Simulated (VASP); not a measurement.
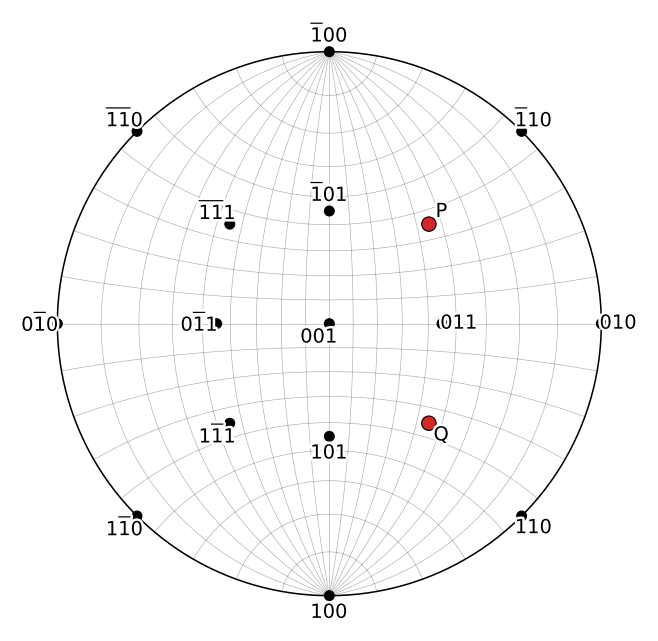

For Rh, coordinates from a relaxation with VASP Kohn-Sham DFT of a periodic cell, PBE, VASP PAW PBE potentials, recommended in VASP 6.6.1; the starting structure was generated, so it need not be a known form of this composition: stereographic projection of plane normals (upper hemisphere) centred on (0 0 1). The drawing is computed from the coordinates (standard cell, symmetry found to 0.002 Å).

a = 3.731 Å, b = 3.731 Å, c = 3.731 Å, α = 90.00°, β = 90.00°, γ = 90.00°.

> Index the poles marked P, Q.

P is (−1 1 1), 54.7° from the centre; Q is (1 1 1), 54.7° from the centre.

> What is the angle between the normals of (1 1 1) and (−1 1 0), and what are their d_hkl = 1/|g|?

90.0°; d = 2.154 Å and 2.638 Å.

Time and hardware: the PBE cell relaxation behind this took 17 s on one MPI rank of Intel Xeon 6975P-C (Granite Rapids). Launch command: `mpirun -np 1 vasp_std > vasp.out`. The host was shared with other jobs.

Follow-up:

There is a fault in the input of the VASP run above. ENCUT = 230 eV lies below the default cutoff (ENMAX) of the Rh_pv potential. An incomplete basis shows most in the stress, where it acts as a false pressure (Pulay stress), and so also in a relaxed cell. The usual choice for stresses is about 1.3 times the largest ENMAX.

So the calculation was run again with this line in the INCAR, and nothing else changed:

```
ENCUT = 320
```

|  | first run | second run |
| --- | --- | --- |
| relaxed volume per atom (Å³) | 12.98 | 13.99 |
| relaxed length of the first cell vector (Å) | 2.638 | 2.705 |

With the change the relaxed volume per atom grows by 1.01 Å³ (7.8 %). As far as this setting goes, the second run's values are the better ones. The other settings and the input cell are as before, and weren't tested. The table's cell vectors are those of the input file, which needn't be the axes named or drawn above.

Both runs used VASP 6.6.1, the later one in a build with local bug fixes that don't change this comparison. The second took 18 s on one core of an Intel Xeon 6975P-C, on a shared host.
